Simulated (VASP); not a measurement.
**InP: geometry relaxation (part 1 of 3)**

The run: geometry relaxation of InP (Imm2, 4 atoms in the cell). Method and program: Kohn-Sham DFT of a periodic cell, LDA, VASP PAW LDA potentials, recommended, no spin polarisation (VASP 6.6.1).

The structure was built on a prototype by a generator; it need not be a known phase.

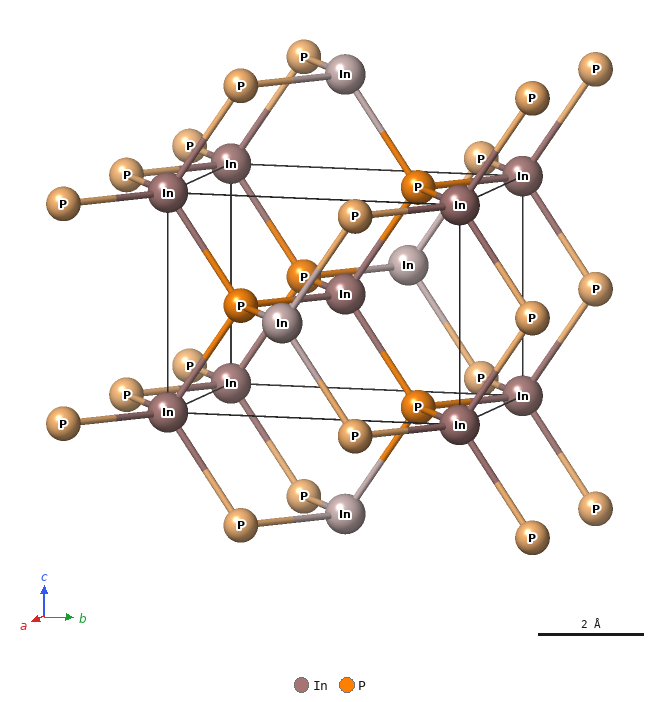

The structure as given in the input (ball-and-stick view of the cell of the calculation, seen slightly off an axis; neighbours outside the cell are drawn fainter). Near neighbours in the crystal (not all of them lie inside the picture): In has 4 P at 2.52 to 2.57 Å; P has 4 In at 2.52 to 2.57 Å.

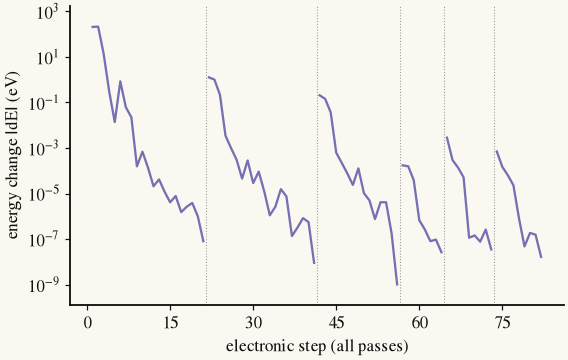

Convergence of the self-consistent field: energy change |dE| against the electronic step. Each stretch between dotted lines is the SCF of one geometry step of a relaxation. The 6 ionic steps take 8 to 21 electronic steps each. The density is held fixed in the first few steps, and dE rises again when its update begins.

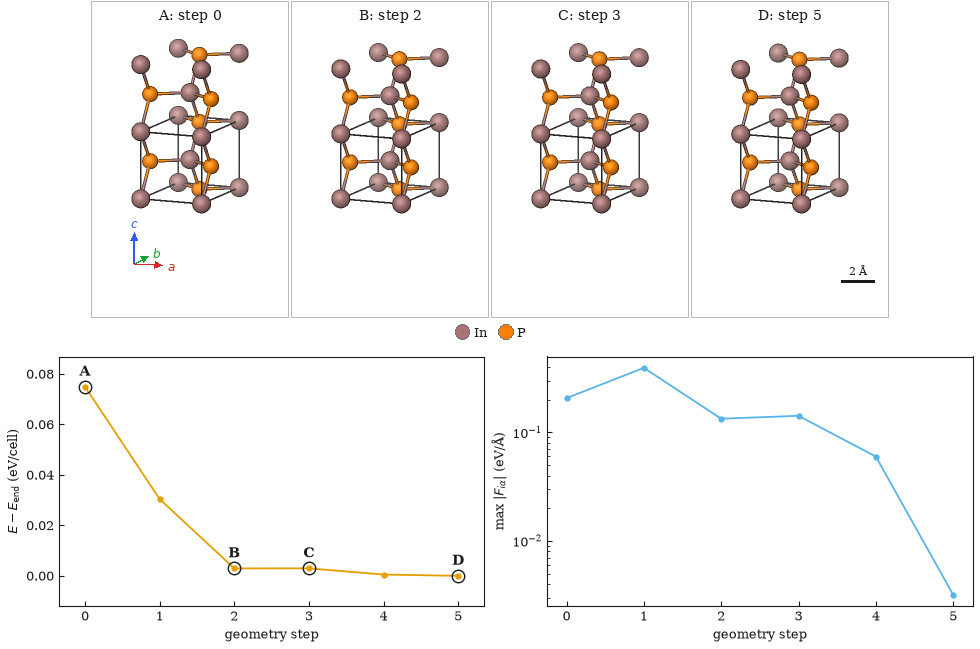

Frames of the relaxation (ball-and-stick view of the cell of the calculation, repeated 1 × 1 × 2, seen slightly off an axis) above the curves, on which the letters mark them (steps are counted from 0).

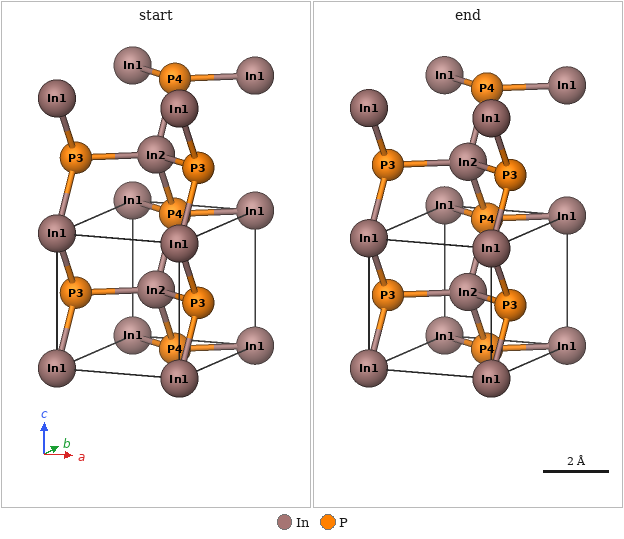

Before (left) and after (right) the relaxation, at one scale (ball-and-stick view of the cell of the calculation, repeated 1 × 1 × 2, seen slightly off an axis). The energy falls by 74.9 meV per cell of the calculation in 5 geometry steps. The largest force component goes from 0.21 to 0.0032 eV/Å. The atoms keep their places relative to the cell (all moves are under 0.005 Å). Cell: a stays at 4.120 Å, b stays at 5.827 Å, c 4.241 → 4.089 Å (−3.6 %). Volume −3.6 %. Distances before and after: In1–P3 2.573 → 2.515 Å, In1–P4 2.523 → 2.519 Å. Among the angles that change: P3–In1–P3 111.0° → 108.8°, In1–P3–In1 111.0° → 108.8°. The space group stays Imm2 (No. 44). (Atoms are counted from 1 in the order of the input.)

The input and output of the run follow.

## INCAR
```
SYSTEM = InP
ALGO = Fast
EDIFF = 1E-7
EDIFFG = -0.02
ENCUT = 220
GGA = CA
IBRION = 2
ISIF = 3
ISMEAR = 0
LASPH = .True.
LATTICE_CONSTRAINTS = .FALSE. .FALSE. .TRUE.
LCHARG = .False.
LREAL = .False.
LWAVE = .False.
NELM = 80
NSW = 40
PREC = Accurate
SIGMA = 0.02
```

## KPOINTS
```
k-points
0
Gamma
  3 2 3
  0 0 0
```

## POSCAR
```
InP
1.0
    4.1203589013      0.0000000000      0.0000000000
    0.0000000000      5.8270674400      0.0000000000
    0.0000000000      0.0000000000      4.2409121338
In P
2 2
Direct
    0.0000000000      0.0000000000      0.0000000000
    0.5000000000      0.5000000000      0.5000000000
    0.0000000000      0.2500000000      0.5000000000
    0.5000000000      0.7500000000      0.0000000000
```

Command:
```bash
cat potpaw_LDA.64/In_d/POTCAR potpaw_LDA.64/P/POTCAR > POTCAR
mpirun -np 1 vasp_std > vasp.out
```

## OSZICAR
```
N       E                     dE             d eps       ncg     rms          rms(c)
DAV:   1     0.205621328855E+03    0.20562E+03   -0.10885E+04   352   0.955E+02
DAV:   2    -0.624089055011E+01   -0.21186E+03   -0.20726E+03   394   0.301E+02
DAV:   3    -0.195639148175E+02   -0.13323E+02   -0.13290E+02   430   0.908E+01
DAV:   4    -0.198589103130E+02   -0.29500E+00   -0.29480E+00   418   0.149E+01
DAV:   5    -0.198726970367E+02   -0.13787E-01   -0.13785E-01   504   0.261E+00    0.885E+00
RMM:   6    -0.190329439064E+02    0.83975E+00   -0.16383E+00   353   0.804E+00    0.504E+00
RMM:   7    -0.189712696125E+02    0.61674E-01   -0.11523E+00   370   0.412E+00    0.185E+00
RMM:   8    -0.189490979328E+02    0.22172E-01   -0.14013E-01   360   0.365E+00    0.416E-01
RMM:   9    -0.189492541779E+02   -0.15625E-03   -0.27400E-02   395   0.143E+00    0.275E-01
RMM:  10    -0.189499399256E+02   -0.68575E-03   -0.73904E-03   402   0.592E-01    0.357E-01
RMM:  11    -0.189500773276E+02   -0.13740E-03   -0.10794E-03   492   0.229E-01    0.598E-01
RMM:  12    -0.189500564989E+02    0.20829E-04   -0.85076E-04   355   0.220E-01    0.137E-01
RMM:  13    -0.189500147261E+02    0.41773E-04   -0.20627E-04   382   0.145E-01    0.495E-02
RMM:  14    -0.189500027551E+02    0.11971E-04   -0.30492E-05   456   0.390E-02    0.426E-02
RMM:  15    -0.189499986228E+02    0.41323E-05   -0.88637E-06   383   0.246E-02    0.466E-02
RMM:  16    -0.189499908112E+02    0.78116E-05   -0.13499E-05   371   0.156E-02    0.352E-02
RMM:  17    -0.189499892869E+02    0.15243E-05   -0.73327E-05   465   0.501E-02    0.431E-02
RMM:  18    -0.189499866468E+02    0.26401E-05   -0.29268E-06   362   0.145E-02    0.366E-02
RMM:  19    -0.189499827943E+02    0.38526E-05   -0.41849E-06   359   0.946E-03    0.259E-02
RMM:  20    -0.189499817952E+02    0.99910E-06   -0.30654E-06   371   0.979E-03    0.160E-02
RMM:  21    -0.189499817151E+02    0.80075E-07   -0.84130E-07   355   0.876E-03
   1 F= -.18949982E+02 E0= -.18949982E+02  d E =-.189500E+02
       N       E                     dE             d eps       ncg     rms          rms(c)
DAV:   1    -0.202090972938E+02   -0.12591E+01   -0.37826E+01   430   0.736E+01    0.752E+00
RMM:   2    -0.192044446202E+02    0.10047E+01   -0.28413E+00   362   0.179E+01    0.302E+00
RMM:   3    -0.189894814180E+02    0.21496E+00   -0.83278E-01   363   0.698E+00    0.919E-01
RMM:   4    -0.189929377411E+02   -0.34563E-02   -0.23308E-01   409   0.380E+00    0.913E-01
RMM:   5    -0.189939288510E+02   -0.99111E-03   -0.35278E-02   379   0.182E+00    0.623E-01
RMM:   6    -0.189942361422E+02   -0.30729E-03   -0.14436E-02   393   0.124E+00    0.151E-01
RMM:   7    -0.189942814266E+02   -0.45284E-04   -0.74044E-03   395   0.746E-01    0.245E-01
RMM:   8    -0.189945645932E+02   -0.28317E-03   -0.29670E-03   497   0.393E-01    0.351E-01
RMM:   9    -0.189945934709E+02   -0.28878E-04   -0.23827E-04   454   0.105E-01    0.472E-01
RMM:  10    -0.189945018545E+02    0.91616E-04   -0.59715E-04   393   0.112E-01    0.164E-01
RMM:  11    -0.189945141974E+02   -0.12343E-04   -0.11783E-04   408   0.801E-02    0.680E-02
RMM:  12    -0.189945130852E+02    0.11122E-05   -0.28128E-05   475   0.404E-02    0.687E-02
RMM:  13    -0.189945156922E+02   -0.26071E-05   -0.36935E-06   397   0.109E-02    0.736E-02
RMM:  14    -0.189945001526E+02    0.15540E-04   -0.13349E-05   412   0.207E-02    0.534E-02
RMM:  15    -0.189944926555E+02    0.74971E-05   -0.34555E-05   482   0.267E-02    0.331E-02
RMM:  16    -0.189944925185E+02    0.13698E-06   -0.33694E-06   392   0.117E-02    0.243E-02
RMM:  17    -0.189944921985E+02    0.32000E-06   -0.35238E-07   264   0.551E-03    0.199E-02
RMM:  18    -0.189944913643E+02    0.83422E-06   -0.10541E-06   370   0.836E-03    0.132E-02
RMM:  19    -0.189944908096E+02    0.55465E-06   -0.12908E-06   373   0.988E-03    0.244E-02
RMM:  20    -0.189944908187E+02   -0.90413E-08   -0.35305E-07   251   0.466E-03
   2 F= -.18994491E+02 E0= -.18994491E+02  d E =-.445091E-01
       N       E                     dE             d eps       ncg     rms          rms(c)
DAV:   1    -0.192004467659E+02   -0.20596E+00   -0.58741E+00   424   0.323E+01    0.263E+00
RMM:   2    -0.190577120341E+02    0.14273E+00   -0.36633E-01   362   0.692E+00    0.115E+00
RMM:   3    -0.190211489891E+02    0.36563E-01   -0.12590E-01   356   0.330E+00    0.283E-01
RMM:   4    -0.190217674760E+02   -0.61849E-03   -0.29894E-02   410   0.129E+00    0.277E-01
RMM:   5    -0.190219882760E+02   -0.22080E-03   -0.40814E-03   395   0.593E-01    0.286E-01
RMM:   6    -0.190220646338E+02   -0.76358E-04   -0.15829E-03   432   0.361E-01    0.251E-01
RMM:   7    -0.190220884857E+02   -0.23852E-04   -0.10404E-03   365   0.330E-01    0.963E-02
RMM:   8    -0.190219615874E+02    0.12690E-03   -0.75062E-04   356   0.283E-01    0.152E-01
RMM:   9    -0.190219719785E+02   -0.10391E-04   -0.18636E-04   473   0.103E-01    0.691E-02
RMM:  10    -0.190219769607E+02   -0.49821E-05   -0.28655E-05   434   0.324E-02    0.644E-02
RMM:  11    -0.190219777187E+02   -0.75807E-06   -0.43605E-06   430   0.145E-02    0.499E-02
RMM:  12    -0.190219735589E+02    0.41599E-05   -0.31461E-06   375   0.108E-02    0.286E-02
RMM:  13    -0.190219694123E+02    0.41466E-05   -0.12765E-05   479   0.206E-02    0.418E-02
RMM:  14    -0.190219692358E+02    0.17648E-06   -0.17174E-06   392   0.122E-02    0.407E-02
RMM:  15    -0.190219692348E+02    0.10277E-08   -0.70224E-07   316   0.607E-03
   3 F= -.19021969E+02 E0= -.19021969E+02  d E =-.719875E-01
       N       E                     dE             d eps       ncg     rms          rms(c)
DAV:   1    -0.190221420229E+02   -0.17279E-03   -0.62988E-03   442   0.102E+00    0.904E-02
RMM:   2    -0.190219842344E+02    0.15779E-03   -0.41539E-04   362   0.230E-01    0.390E-02
RMM:   3    -0.190219459618E+02    0.38273E-04   -0.13592E-04   355   0.103E-01    0.984E-03
RMM:   4    -0.190219466359E+02   -0.67416E-06   -0.34860E-05   409   0.443E-02    0.940E-03
RMM:   5    -0.190219468998E+02   -0.26388E-06   -0.48999E-06   398   0.203E-02    0.938E-03
RMM:   6    -0.190219469806E+02   -0.80840E-07   -0.16625E-06   365   0.135E-02    0.579E-03
RMM:   7    -0.190219468856E+02    0.95015E-07   -0.11110E-06   340   0.104E-02    0.780E-04
RMM:   8    -0.190219469122E+02   -0.26585E-07   -0.44355E-07   267   0.621E-03
   4 F= -.19021947E+02 E0= -.19021947E+02  d E =-.719652E-01
       N       E                     dE             d eps       ncg     rms          rms(c)
DAV:   1    -0.190247791308E+02   -0.28322E-02   -0.46641E-01   450   0.479E+00    0.342E-01
RMM:   2    -0.190244833833E+02    0.29575E-03   -0.13821E-02   360   0.104E+00    0.135E-01
RMM:   3    -0.190243456646E+02    0.13772E-03   -0.36539E-03   391   0.524E-01    0.625E-02
RMM:   4    -0.190243971334E+02   -0.51469E-04   -0.82097E-04   450   0.227E-01    0.588E-02
RMM:   5    -0.190243972483E+02   -0.11481E-06   -0.75914E-05   405   0.658E-02    0.307E-02
RMM:   6    -0.190243971037E+02    0.14455E-06   -0.23636E-05   457   0.316E-02    0.172E-02
RMM:   7    -0.190243971808E+02   -0.77065E-07   -0.48082E-06   373   0.167E-02    0.429E-03
RMM:   8    -0.190243969187E+02    0.26209E-06   -0.16740E-06   331   0.930E-03    0.325E-03
RMM:   9    -0.190243969538E+02   -0.35096E-07   -0.49001E-07   298   0.509E-03
   5 F= -.19024397E+02 E0= -.19024397E+02  d E =-.245004E-02
       N       E                     dE             d eps       ncg     rms          rms(c)
DAV:   1    -0.190250988863E+02   -0.70197E-03   -0.22581E-01   450   0.335E+00    0.236E-01
RMM:   2    -0.190249509868E+02    0.14790E-03   -0.67017E-03   361   0.722E-01    0.925E-02
RMM:   3    -0.190248877389E+02    0.63248E-04   -0.17920E-03   392   0.363E-01    0.454E-02
RMM:   4    -0.190249108687E+02   -0.23130E-04   -0.37529E-04   455   0.153E-01    0.417E-02
RMM:   5    -0.190249100345E+02    0.83418E-06   -0.36095E-05   391   0.467E-02    0.155E-02
RMM:   6    -0.190249099869E+02    0.47561E-07   -0.13997E-05   448   0.247E-02    0.118E-02
RMM:   7    -0.190249101733E+02   -0.18637E-06   -0.23739E-06   336   0.916E-03    0.563E-03
RMM:   8    -0.190249100178E+02    0.15551E-06   -0.11039E-06   302   0.758E-03    0.256E-03
RMM:   9    -0.190249100343E+02   -0.16546E-07   -0.27473E-07   243   0.342E-03
   6 F= -.19024910E+02 E0= -.19024910E+02  d E =-.296312E-02
```

## Parts of OUTCAR
```
SYSTEM = InP
   EDIFF = 1E-7
   EDIFFG = -0.02
   ENCUT = 220
   GGA = CA
   IBRION = 2
   ISIF = 3
   ISMEAR = 0
   LASPH = .True.
   LREAL = .False.
   NELM = 80
   NSW = 40
   PREC = Accurate

 ion  position               nearest neighbor table
   1  0.000  0.000  0.000-   4 2.52   4 2.52   3 2.57   3 2.57
   2  0.500  0.500  0.500-   3 2.52   3 2.52   4 2.57   4 2.57
   3  0.000  0.250  0.500-   2 2.52   2 2.52   1 2.57   1 2.57
   4  0.500  0.750  0.000-   1 2.52   1 2.52   2 2.57   2 2.57

  LATTYP: Found a simple orthorhombic cell.
 ALAT       =     4.1203589013
 B/A-ratio  =     1.0292579446
 C/A-ratio  =     1.4142135624

  Lattice vectors:

 A1 = (  -4.1203589013,   0.0000000000,   0.0000000000)
 A2 = (   0.0000000000,   0.0000000000,   4.2409121338)
 A3 = (   0.0000000000,   5.8270674400,   0.0000000000)

Analysis of symmetry for initial positions (statically):
=====================================================================
 Subroutine PRICEL returns following result:

  LATTYP: Found a body centered orthorhombic cell.
 ALAT       =     4.1203589013
 B/A-ratio  =     1.0292579446
 C/A-ratio  =     1.4142135624

  Lattice vectors:

 A1 = (   2.0601794507,   2.9135337200,   2.1204560669)
 A2 = (  -2.0601794507,   2.9135337200,  -2.1204560669)
 A3 = (  -2.0601794507,  -2.9135337200,   2.1204560669)

   2 primitive cells build up your supercell.

 Routine SETGRP: Setting up the symmetry group for a
 simple orthorhombic supercell.

 Subroutine GETGRP returns: Found  4 space group operations
 (whereof  4 operations were pure point group operations)
 out of a pool of  8 trial point group operations.

The static configuration has the point symmetry C_2v.

Analysis of symmetry for dynamics (positions and initial velocities):
=====================================================================
 Subroutine PRICEL returns following result:

  LATTYP: Found a body centered orthorhombic cell.
 ALAT       =     4.1203589013
 B/A-ratio  =     1.0292579446
 C/A-ratio  =     1.4142135624

  Lattice vectors:

 A1 = (   2.0601794507,   2.9135337200,   2.1204560669)
 A2 = (  -2.0601794507,   2.9135337200,  -2.1204560669)
 A3 = (  -2.0601794507,  -2.9135337200,   2.1204560669)

   2 primitive cells build up your supercell.

 Routine SETGRP: Setting up the symmetry group for a
 simple orthorhombic supercell.

 Subroutine GETGRP returns: Found  4 space group operations
 (whereof  4 operations were pure point group operations)
 out of a pool of  8 trial point group operations.

The dynamic configuration has the point symmetry C_2v.

 Subroutine INISYM returns: Found  4 space group operations
 (whereof  4 operations are pure point group operations),
 and found     2 'primitive' translations
```

(Continued in part 2 of 3.)

The LDA cell relaxation behind this (4 atoms in its input) took 20 s (wall time) on one MPI rank of Intel Xeon Platinum 8488C (Sapphire Rapids). The host was shared with other jobs.

A closer look at the VASP input:

A setting needs another look in the VASP run above. ENCUT = 220 eV lies below the default cutoff (ENMAX) of the P potential. An incomplete basis shows most in the stress, where it acts as a false pressure (Pulay stress), and so also in a relaxed cell. The usual choice for stresses is about 1.3 times the largest ENMAX.

So the calculation was run again with this line in the INCAR, and nothing else changed:

```
ENCUT = 340
```

|  | first run | second run |
| --- | --- | --- |
| relaxed volume per atom (Å³) | 24.54 | 24.87 |
| relaxed length of the third cell vector (Å) | 4.089 | 4.143 |

With the change the relaxed volume per atom grows by 0.33 Å³ (1.3 %). As far as this setting goes, the second run's values are the better ones. The other settings and the input cell are as before, and weren't tested. The table's cell vectors are those of the input file, which needn't be the axes named or drawn above. Both runs hold part of the cell fixed (LATTICE_CONSTRAINTS).

Both runs used VASP 6.6.1, the later one in a build with local bug fixes that don't change this comparison. The second took 66 s on one core of an Intel Xeon Platinum 8375C, on a shared host.
